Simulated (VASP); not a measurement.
# A VASP study of Al2O3 (Corundum) (LDA): structure first, properties next, part 8 of 9

Aim: relax Al2O3 (Corundum) with LDA, compute its properties on that cell and hold them against experiment. The start is a cell from a database of measured crystal structures.

VASP 6.6.1, plane waves and PAW; the level of theory is named at each step.

So far. Step 8 (Elastic tensor by finite strains (LDA)): B/G is 1.57, which by Pugh's rule of thumb (1.75) points to a brittle solid. With the density of 4.06 g/cm³ the Hill moduli give sound speeds of 10.82 km/s (longitudinal) and 6.35 km/s (transverse), and from their mean a Debye temperature of 1033 K. The relaxed cell has a = 4.734, c = 12.903 Å (conventional setting).

### Step 10. Independent-particle dielectric function (LDA)

Level of this step: LDA; plane waves and PAW (Al, O) (VASP).

LOPTICS sums transitions from filled to empty bands. The mesh is finer than in the run before. NBANDS is raised for it.

INCAR

```
SYSTEM = Al2O3
PREC = Accurate
ENCUT = 520
EDIFF = 1E-06
NELM = 100
ISMEAR = 0
SIGMA = 0.05
LREAL = .FALSE.
ALGO = Normal
GGA = CA
NBANDS = 104
LORBIT = 11
LWAVE = .FALSE.
LCHARG = .FALSE.
KPAR = 8
LOPTICS = .TRUE.
NEDOS = 1500
CSHIFT = 0.1
```

POSCAR

```
Al2O3
1.0
    2.3670620062      1.3666238864      4.3008486415
   -2.3670620062      1.3666238864      4.3008486415
    0.0000000000     -2.7332477729      4.3008486415
Al O
4 6
Direct
    0.3519681835      0.3519681835      0.3519681835
    0.1480318165      0.1480318165      0.1480318165
    0.6480318165      0.6480318165      0.6480318165
    0.8519681835      0.8519681835      0.8519681835
    0.5557658886      0.9442341114      0.2500000000
    0.2500000000      0.5557658886      0.9442341114
    0.9442341114      0.2500000000      0.5557658886
    0.4442341114      0.0557658886      0.7500000000
    0.7500000000      0.4442341114      0.0557658886
    0.0557658886      0.7500000000      0.4442341114
```

KPOINTS

```
Automatic mesh
0
Gamma
9 9 9
0 0 0
```

PAW data sets: Al and O (LDA family, release 64).

Started as:

```bash
mpirun -np 8 vasp_std
```

What it wrote:

```text
[... set-up lines as in an earlier step ...]
 entering main loop
       N       E                     dE             d eps       ncg     rms          rms(c)
DAV:   1     0.226136836081E+03    0.22614E+03   -0.19447E+04 17680   0.442E+02
DAV:   2    -0.808890487585E+02   -0.30703E+03   -0.29122E+03 21552   0.156E+02
DAV:   3    -0.915173590107E+02   -0.10628E+02   -0.10511E+02 20784   0.244E+01
DAV:   4    -0.915740240086E+02   -0.56665E-01   -0.56651E-01 20784   0.190E+00
DAV:   5    -0.915744610319E+02   -0.43702E-03   -0.43701E-03 20680   0.163E-01    0.177E+01
DAV:   6    -0.832959731909E+02    0.82785E+01   -0.36733E+00 19464   0.954E+00    0.572E+00
DAV:   7    -0.832004182673E+02    0.95555E-01   -0.65336E-01 21744   0.198E+00    0.337E+00
DAV:   8    -0.831077242515E+02    0.92694E-01   -0.83391E-02 21264   0.864E-01    0.436E-01
DAV:   9    -0.831045216132E+02    0.32026E-02   -0.12277E-03 22184   0.189E-01    0.252E-01
DAV:  10    -0.831046576185E+02   -0.13601E-03   -0.51176E-04 20920   0.529E-02    0.629E-02
DAV:  11    -0.831046181225E+02    0.39496E-04   -0.59579E-05 20872   0.238E-02    0.249E-02
DAV:  12    -0.831046180069E+02    0.11563E-06   -0.22857E-06 20760   0.406E-03
   1 F= -.83104618E+02 E0= -.83104618E+02  d E =-.626877E-12
 optical routines
 imaginary and real dielectric function
 recalculating local potential from charge density
 direction            1
 direction            2
 direction            3
```

Wall time 54 s (8 MPI ranks of Intel Xeon 6975P-C (Granite Rapids), shared host); peak memory 6.7 GiB; 7.1 min of CPU time.

Parts of OUTCAR (step 10):

```text
   k-points           NKPTS =     85   k-points in BZ     NKDIM =     85   number of bands    NBANDS=    104

   NELECT =      48.0000    total number of electrons

 E-fermi :   6.2449

 k-point     1 :       0.0000    0.0000    0.0000
  band No.  band energies     occupation
    ...
     20       5.5120      2.00000
     21       5.5120      2.00000
     22       5.9911      2.00000
     23       5.9911      2.00000
     24       6.0322      2.00000
     25      12.4363      0.00000
     26      15.0985      0.00000
     27      16.7909      0.00000
     28      17.5560      0.00000
     29      17.5560      0.00000
    ...

  Total        0.0492441      0.0492441      0.0289613      0.0000000     -0.0000000      0.0000000
  in kB        0.9451491      0.9451491      0.5558584      0.0000000     -0.0000000      0.0000000
  external PRESSURE =       0.8153855 kB  Pullay stress =       0.0000000 kB

 POSITION                                       TOTAL-FORCE (eV/Angst)
 -----------------------------------------------------------------------------------
      0.00000     -0.00000      4.54129        -0.000000     -0.000000      0.006470
      0.00000     -0.00000      1.90999        -0.000000      0.000000     -0.006470
      0.00000     -0.00000      8.36126        -0.000000      0.000000     -0.006470
      0.00000     -0.00000     10.99256        -0.000000     -0.000000      0.006470
     -0.91953      1.36662      7.52649         0.000435      0.000000     -0.000000
     -0.72377     -1.47965      7.52649        -0.000217      0.000377     -0.000000
      1.64330      0.11302      7.52649        -0.000217     -0.000377     -0.000000
      0.91953     -1.36662      5.37606        -0.000435      0.000000     -0.000000
      0.72377      1.47965      5.37606         0.000217     -0.000377     -0.000000
     -1.64330     -0.11302      5.37606         0.000217      0.000377     -0.000000
 -----------------------------------------------------------------------------------
    total drift:                                0.000000      0.000000     -0.000000

  FREE ENERGIE OF THE ION-ELECTRON SYSTEM (eV)
  ---------------------------------------------------
  free  energy   TOTEN  =       -83.1046180069 eV

  energy  without entropy=      -83.1046180069  energy(sigma->0) =      -83.10461801

 plasma frequency squared (from intraband transitions) (eV^2)
  --------------------------------------------------------------------------------------
       0.000      -0.000       0.000
       0.000       0.000      -0.000
      -0.000      -0.000       0.000

[... 9 parts as in an earlier step ...]

[... 7 further parts left out ...]
```

These are independent-particle spectra without excitons or local fields, and fine structure depends on the mesh and on CSHIFT.

Numbers from this step:

* bands: 104
* irreducible k-points: 85
* Fermi energy: 6.245 eV
* pressure: 0.08154 GPa

The imaginary dielectric function has structure finer than the step of the table below, so its rows give means over 1 eV, whole bins alone (the curve runs from 0 to 25.0 eV). Peaks (eV: height): xx 11.4: 6.06; zz 11.2: 5.03, 15.9: 5.84.

The imaginary dielectric function by photon energy; means over each step:

```csv
photon energy (eV),xx,zz
1,0.00304,0.00291
2,0.00641,0.00614
3,0.0106,0.0102
4,0.0166,0.0159
5,0.0271,0.0260
6,0.0762,0.0760
7,0.555,0.542
8,0.891,0.880
9,1.43,1.28
10,3.01,2.91
11,5.34,4.62
12,5.34,4.26
13,4.32,4.37
14,3.94,4.44
15,4.03,4.59
16,4.17,5.18
17,3.60,3.52
18,2.99,2.74
19,2.08,1.99
20,1.44,1.27
21,1.06,1.07
22,0.793,0.763
23,0.645,0.671
24,0.548,0.578
```

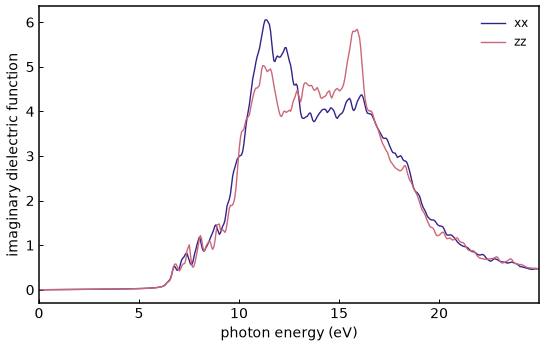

Imaginary dielectric function, plotted against photon energy.

Real dielectric function against photon energy:

```csv
photon energy (eV),xx,zz
0,3.33,3.28
1,3.35,3.30
2,3.39,3.34
3,3.48,3.42
4,3.61,3.55
5,3.82,3.75
6,4.19,4.11
7,4.71,4.46
8,4.86,4.90
9,5.31,5.07
10,5.84,6.28
11,5.06,4.62
12,2.62,2.68
13,1.01,2.59
14,1.54,1.74
15,1.12,1.53
16,0.473,-0.596
17,-0.574,-1.18
18,-0.851,-1.00
19,-1.30,-1.42
20,-0.949,-0.856
21,-0.767,-0.701
22,-0.491,-0.508
23,-0.292,-0.304
24,-0.170,-0.143
```

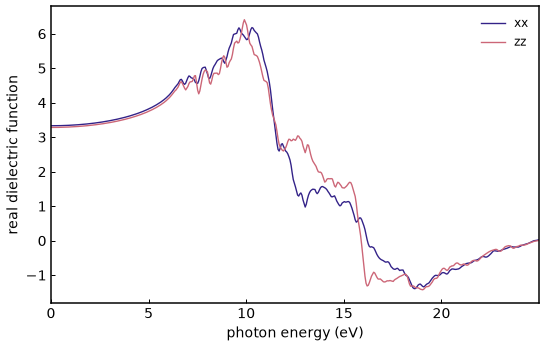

Real dielectric function against photon energy.

Its static limit, 3.32, stands beside 3.22 from the response with local fields; local fields, the finite band count and the meshes make the difference. The mean of ε2 over directions passes 5 % of its top at 6.62 eV, against a least direct gap of 6.40 eV on this mesh, so absorption sets in close to the direct gap.

### Step 11. Core-level energies (LDA)

Core levels shift with the potential at each site, so they tell like atoms on unlike sites apart.

INCAR: that of step 10 with these lines changed.

```diff
@@ -10,3 +10,3 @@
 GGA = CA
-NBANDS = 104
+NBANDS = 34
 LORBIT = 11
@@ -15,4 +15,2 @@
 KPAR = 8
-LOPTICS = .TRUE.
-NEDOS = 1500
-CSHIFT = 0.1
+ICORELEVEL = 1
```

POSCAR is that of step 10.

KPOINTS

```
Automatic mesh
0
Gamma
6 6 6
0 0 0
```

Started as:

```bash
mpirun -np 8 vasp_std
```

What it wrote:

```text
[... set-up lines as in an earlier step ...]
 entering main loop
       N       E                     dE             d eps       ncg     rms          rms(c)
[... 12 cycles as in an earlier step ...]
   1 F= -.83104589E+02 E0= -.83104589E+02  d E =-.526894E-19
```

Wall time 7.4 s (8 MPI ranks); peak memory 1.9 GiB; 55 s of CPU time.

Parts of OUTCAR (step 11):

```text
   NELECT =      48.0000    total number of electrons

 the core state eigenenergies are
   1-  1s  -1488.0844  2s    -93.2979  2p    -55.5858
   2-  1s  -1488.0844  2s    -93.2979  2p    -55.5858
   3-  1s  -1488.0844  2s    -93.2979  2p    -55.5858
   4-  1s  -1488.0844  2s    -93.2979  2p    -55.5858
   5-  1s   -492.8499
   6-  1s   -492.8499
   7-  1s   -492.8499
   8-  1s   -492.8499
   9-  1s   -492.8499
  10-  1s   -492.8499

 E-fermi :   6.3302

[... 20 parts as in an earlier step ...]

[... 1 further part left out ...]
```

These are scalar-relativistic Kohn-Sham levels of the ground state, with no core hole, so they are not binding energies.

Numbers from this step:

- bands: 34
- irreducible k-points: 32
- Fermi energy: 6.330 eV
- pressure: 0.05467 GPa

Kohn-Sham core levels. Core levels, by row:

| atom | shell | level below the valence-band top (eV) |
| --- | --- | --- |
| Al1 | 1s | 1494 |
| Al1 | 2s | 99.33 |
| Al1 | 2p | 61.62 |
| Al2 | 1s | 1494 |
| Al2 | 2s | 99.33 |
| Al2 | 2p | 61.62 |
| Al3 | 1s | 1494 |
| Al3 | 2s | 99.33 |
| Al3 | 2p | 61.62 |
| Al4 | 1s | 1494 |
| Al4 | 2s | 99.33 |
| Al4 | 2p | 61.62 |
| O5 | 1s | 498.9 |
| O6 | 1s | 498.9 |
| O7 | 1s | 498.9 |
| O8 | 1s | 498.9 |
| O9 | 1s | 498.9 |
| O10 | 1s | 498.9 |

Atoms of one element give levels within 0.1 eV of each other.

### Step 12. Band structure (TB-mBJ)

This step: TB-mBJ; plane waves and PAW (Al, O) (VASP 6.6.1).

The mesh alone shows little of the dispersion and can miss band extrema, so KPOINTS_OPT adds a path through the symmetry points after the self-consistent cycle. TB-mBJ is a local potential fitted to gaps: it costs far less than a hybrid but gives no energy.

INCAR

```
SYSTEM = Al2O3
PREC = Accurate
ENCUT = 520
EDIFF = 1E-06
NELM = 150
ISMEAR = 0
SIGMA = 0.05
LREAL = .FALSE.
ALGO = Normal
METAGGA = MBJ
LASPH = .TRUE.
NBANDS = 48
LORBIT = 11
LWAVE = .FALSE.
LCHARG = .FALSE.
KPAR = 8
```

POSCAR is that of step 11.

KPOINTS is that of step 11.

KPOINTS_OPT

```
Line mode
12
Line-mode
Reciprocal
  0.00000000   0.00000000   0.00000000 GAMMA
  0.50000000   0.00000000   0.00000000 L

  0.50000000   0.00000000   0.00000000 L
  0.50000000   0.23397959  -0.23397959 B1

  0.76602041   0.50000000   0.23397959 B
  0.50000000   0.50000000   0.50000000 Z

  0.50000000   0.50000000   0.50000000 Z
  0.00000000   0.00000000   0.00000000 GAMMA

  0.00000000   0.00000000   0.00000000 GAMMA
  0.36698979   0.00000000  -0.36698979 X

  0.63301021   0.36698979   0.00000000 Q
  0.50000000   0.50000000   0.00000000 F

  0.50000000   0.50000000   0.00000000 F
  0.63301021   0.63301021   0.23397959 P1

  0.63301021   0.63301021   0.23397959 P1
  0.50000000   0.50000000   0.50000000 Z

  0.50000000   0.00000000   0.00000000 L
  0.76602041   0.36698979   0.36698979 P
```

Started as:

```bash
mpirun -np 8 vasp_std
```

What it wrote:

```text
[banner, memory and clock lines left out]
running    8 mpi-ranks, on    1 nodes
 distrk:  each k-point on    1 cores,    8 groups
 distr:  one band on    1 cores,    1 groups

 POSCAR found type information on POSCAR AlO
 POSCAR found :  2 types and      10 ions
 [... a notice as in an earlier step ...]

|                                                                             |
|               ----> ADVICE to this user running VASP <----                  |
|                                                                             |
|     You enforced a specific xc type in the INCAR file but a different       |
|     [... a line on the potential file left out ...]
|     I HOPE YOU KNOW WHAT YOU ARE DOING!                                     |
|                                                                             |

 LDA part: xc-table for (None), standard interpolation
 POSCAR, INCAR and KPOINTS ok, starting setup
 FFT: planning ... GRIDC
 FFT: planning ... GRID_SOFT
 FFT: planning ... GRID
 WAVECAR not read
 entering main loop
       N       E                     dE             d eps       ncg     rms          rms(c)
DAV:   1     0.168623860284E+03    0.16862E+03   -0.24242E+04  3072   0.959E+02
DAV:   2    -0.912875945286E+02   -0.25991E+03   -0.25113E+03  3696   0.239E+02
DAV:   3    -0.101808106206E+03   -0.10521E+02   -0.10465E+02  3744   0.435E+01
DAV:   4    -0.101864260611E+03   -0.56154E-01   -0.56148E-01  3416   0.356E+00
DAV:   5    -0.101864613998E+03   -0.35339E-03   -0.35339E-03  3624   0.277E-01    0.184E+01
DAV:   6    -0.955745663791E+02    0.62900E+01   -0.62531E+01  3304   0.461E+01    0.863E+00
DAV:   7    -0.960300367757E+02   -0.45547E+00   -0.52382E+00  3120   0.125E+01    0.654E+00
DAV:   8    -0.802536387820E+02    0.15776E+02   -0.19411E+01  3664   0.208E+01    0.887E+00
DAV:   9    -0.844050780516E+02   -0.41514E+01   -0.13613E+01  3080   0.194E+01    0.225E+00
DAV:  10    -0.790293785851E+02    0.53757E+01   -0.43870E+00  3072   0.112E+01    0.287E+00
DAV:  11    -0.812086420769E+02   -0.21793E+01   -0.63391E-01  3072   0.475E+00    0.449E-01
DAV:  12    -0.800296351462E+02    0.11790E+01   -0.17478E-01  3104   0.252E+00    0.100E+00
DAV:  13    -0.805026090212E+02   -0.47297E+00   -0.18907E-02  3400   0.848E-01    0.467E-01
DAV:  14    -0.807363877094E+02   -0.23378E+00   -0.17811E-02  3312   0.679E-01    0.400E-01
DAV:  15    -0.810999407176E+02   -0.36355E+00   -0.23086E-03  3696   0.254E-01    0.280E-01
DAV:  16    -0.811808293620E+02   -0.80889E-01   -0.10531E-03  3240   0.195E-01    0.277E-01
DAV:  17    -0.816188593146E+02   -0.43803E+00   -0.73764E-03  3352   0.398E-01    0.541E-02
DAV:  18    -0.817755842342E+02   -0.15672E+00   -0.40473E-03  3208   0.360E-01    0.372E-02
DAV:  19    -0.818886717775E+02   -0.11309E+00   -0.55008E-04  3792   0.151E-01    0.348E-02
DAV:  20    -0.818136025374E+02    0.75069E-01   -0.46402E-04  3320   0.101E-01    0.274E-02
DAV:  21    -0.818163125350E+02   -0.27100E-02   -0.23371E-04  3200   0.840E-02    0.102E-02
DAV:  22    -0.818113670016E+02    0.49455E-02   -0.33350E-05  3216   0.291E-02    0.690E-03
DAV:  23    -0.818356865800E+02   -0.24320E-01   -0.19515E-05  3456   0.210E-02    0.112E-02
DAV:  24    -0.818292661218E+02    0.64205E-02   -0.12457E-05  3232   0.189E-02    0.438E-03
DAV:  25    -0.818227808945E+02    0.64852E-02   -0.10425E-05  3232   0.159E-02    0.392E-03
DAV:  26    -0.818171151305E+02    0.56658E-02   -0.83675E-07  2344   0.561E-03    0.241E-03
DAV:  27    -0.818128214307E+02    0.42937E-02   -0.81028E-07  2352   0.505E-03    0.111E-03
DAV:  28    -0.818121249249E+02    0.69651E-03   -0.23871E-07  1712   0.309E-03    0.172E-03
DAV:  29    -0.818114733058E+02    0.65162E-03   -0.48471E-08  1728   0.137E-03    0.131E-03
DAV:  30    -0.818111536469E+02    0.31966E-03   -0.11284E-08  1704   0.596E-04    0.116E-03
[...]
DAV:  39    -0.818076267074E+02   -0.75836E-05   -0.47696E-11  1648   0.405E-05    0.237E-05
DAV:  40    -0.818076112541E+02    0.15453E-04   -0.15414E-11  1656   0.226E-05    0.363E-05
DAV:  41    -0.818076342893E+02   -0.23035E-04   -0.31263E-11  1648   0.249E-05    0.177E-05
DAV:  42    -0.818076495774E+02   -0.15288E-04   -0.42290E-11  1624   0.349E-05    0.153E-05
DAV:  43    -0.818076641992E+02   -0.14622E-04   -0.11236E-11  1632   0.196E-05    0.923E-06
DAV:  44    -0.818076787112E+02   -0.14512E-04   -0.11751E-11  1624   0.167E-05    0.457E-06
DAV:  45    -0.818076849045E+02   -0.61933E-05   -0.90786E-12  1608   0.142E-05    0.392E-06
DAV:  46    -0.818076872962E+02   -0.23917E-05    0.55290E-12  1608   0.514E-06    0.385E-06
DAV:  47    -0.818076913853E+02   -0.40891E-05   -0.39252E-12  1608   0.436E-06    0.184E-06
DAV:  48    -0.818076932358E+02   -0.18505E-05   -0.42181E-13  1608   0.398E-06    0.184E-06
DAV:  49    -0.818076950635E+02   -0.18277E-05    0.41612E-12  1608   0.194E-06    0.843E-07
DAV:  50    -0.818076957817E+02   -0.71815E-06   -0.65185E-12  1608   0.144E-06
   1 F= -.81807696E+02 E0= -.81807696E+02  d E =-.698957E-23
 Start KPOINTS_OPT (optional k-point list driver)
k-point batch [1-32\108]
       N       E                     dE             ncg
DAV:   1     0.898927560564E+04   -0.25268E+05     3072
DAV:   2     0.648887785219E+03   -0.83404E+04     3704
DAV:   3     0.334076201090E+03   -0.31481E+03     3744
DAV:   4     0.332004148789E+03   -0.20721E+01     3520
DAV:   5     0.331979893794E+03   -0.24255E-01     3640
DAV:   6     0.331979458661E+03   -0.43513E-03     3544
DAV:   7     0.331979449732E+03   -0.89282E-05     3360
DAV:   8     0.331979449451E+03   -0.28104E-06     2496
[...]
k-point batch [97-108\108]
       N       E                     dE             ncg
DAV:   1     0.297949908649E+05   -0.12406E+05     1152
DAV:   2     0.266450317149E+05   -0.31500E+04     1416
DAV:   3     0.265264349583E+05   -0.11860E+03     1360
DAV:   4     0.265256505558E+05   -0.78440E+00     1296
DAV:   5     0.265256412351E+05   -0.93206E-02     1392
DAV:   6     0.265256410654E+05   -0.16977E-03     1312
DAV:   7     0.265256410618E+05   -0.35102E-05     1296
DAV:   8     0.265256410617E+05   -0.11027E-06      896
```

Wall time 70 s (8 MPI ranks); peak memory 3.3 GiB; 9.2 min of CPU time.

Parts of OUTCAR (step 12):

```text
   NELECT =      48.0000    total number of electrons

 E-fermi :   7.0933

 k-point     1 :       0.0000    0.0000    0.0000
  band No.  band energies     occupation
    ...
     20       6.2963      2.00000
     21       6.2963      2.00000
     22       6.6920      2.00000
     23       6.6920      2.00000
     24       6.7602      2.00000
     25      14.9316      0.00000
     26      18.0059      0.00000
     27      19.6395      0.00000
     28      20.4405      0.00000
     29      20.4405      0.00000
    ...

  Total       54.7419734     54.7419734     56.7637215      0.0000000     -0.0000000      0.0000000
  in kB     1050.6715702   1050.6715701   1089.4753090      0.0000000     -0.0000000      0.0000000
  external PRESSURE =    1063.6061498 kB  Pullay stress =       0.0000000 kB

 POSITION                                       TOTAL-FORCE (eV/Angst)
 -----------------------------------------------------------------------------------
      0.00000     -0.00000      4.54129         0.000000     -0.000000      0.764583
      0.00000     -0.00000      1.90999         0.000000      0.000000     -0.764583
      0.00000     -0.00000      8.36126         0.000000      0.000000     -0.764583
      0.00000     -0.00000     10.99256         0.000000     -0.000000      0.764583
     -0.91953      1.36662      7.52649         0.176932      0.000000     -0.000000
     -0.72377     -1.47965      7.52649        -0.088466      0.153227     -0.000000
      1.64330      0.11302      7.52649        -0.088466     -0.153227     -0.000000
      0.91953     -1.36662      5.37606        -0.176932      0.000000      0.000000
      0.72377      1.47965      5.37606         0.088466     -0.153227     -0.000000
     -1.64330     -0.11302      5.37606         0.088466      0.153227     -0.000000
 -----------------------------------------------------------------------------------
    total drift:                                0.000000      0.000000     -0.000000

  FREE ENERGIE OF THE ION-ELECTRON SYSTEM (eV)
  ---------------------------------------------------
  free  energy   TOTEN  =       -81.8076957817 eV

  energy  without entropy=      -81.8076957817  energy(sigma->0) =      -81.80769578

[... 9 parts as in an earlier step ...]

[... 8 further parts left out ...]
```

This functional is a potential without an energy, so its energies, forces and stress mean nothing and are not read. The PAW data sets were made with LDA, a small mismatch for this functional.

Numbers from this step:

```
SCF cycles                        : 50
bands                             : 48
Fermi energy                      : 7.093 eV
least gap on mesh and path        : 8.171 eV
least direct gap on mesh and path : 8.171 eV
```

Electronic bands along the path, in eV, zero at the valence-band top; v1 is the highest filled band, c1 the lowest empty one:

```
    point     v4     v3     v2     v1     c1     c2     c3     c4
        Γ  -0.46  -0.07  -0.07   0.00   8.17  11.25  12.88  13.68
        L  -0.83  -0.83  -0.24  -0.24  11.52  11.52  11.79  11.79
       B1  -0.78  -0.78  -0.46  -0.46  11.83  11.83  12.29  12.29
jump to B  -0.78  -0.78  -0.46  -0.46  11.83  11.83  12.29  12.29
        Z  -0.37  -0.37  -0.37  -0.37  10.72  10.72  13.44  13.44
        Γ  -0.46  -0.07  -0.07   0.00   8.17  11.25  12.88  13.68
        X  -0.83  -0.77  -0.51  -0.25  11.58  11.69  11.92  12.53
jump to Q  -0.83  -0.77  -0.51  -0.25  11.58  11.69  11.92  12.53
        F  -0.94  -0.83  -0.69  -0.23  11.76  12.02  12.07  12.54
       P1  -0.95  -0.78  -0.67  -0.42  11.87  12.19  12.37  12.46
        Z  -0.37  -0.37  -0.37  -0.37  10.72  10.72  13.44  13.44
jump to L  -0.83  -0.83  -0.24  -0.24  11.52  11.52  11.79  11.79
        P  -0.95  -0.78  -0.67  -0.42  11.87  12.19  12.37  12.46
```

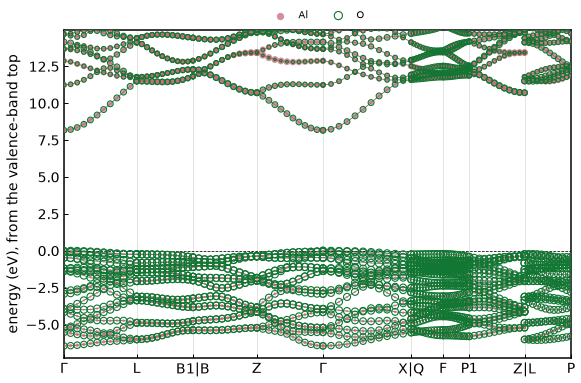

Electronic bands along the path; dots are coloured as in the legend, and their area grows with the weight.

The gap moves by +1.77 eV against LDA.

(Continued in part 9 of 9.)

[Lines on the potential files, build, host, timing and source positions are cut from VASP's logs without a mark.]

[Logs are printed without paths, hosts, clocks, repeated set-up lines and the standing remarks that a program may print on its own settings, such as how far it seeks lower states.]

[Hosts, paths, dates, database ids (printed as entryN), source tags and the programs' standing remarks are cut or masked in the printed files.]
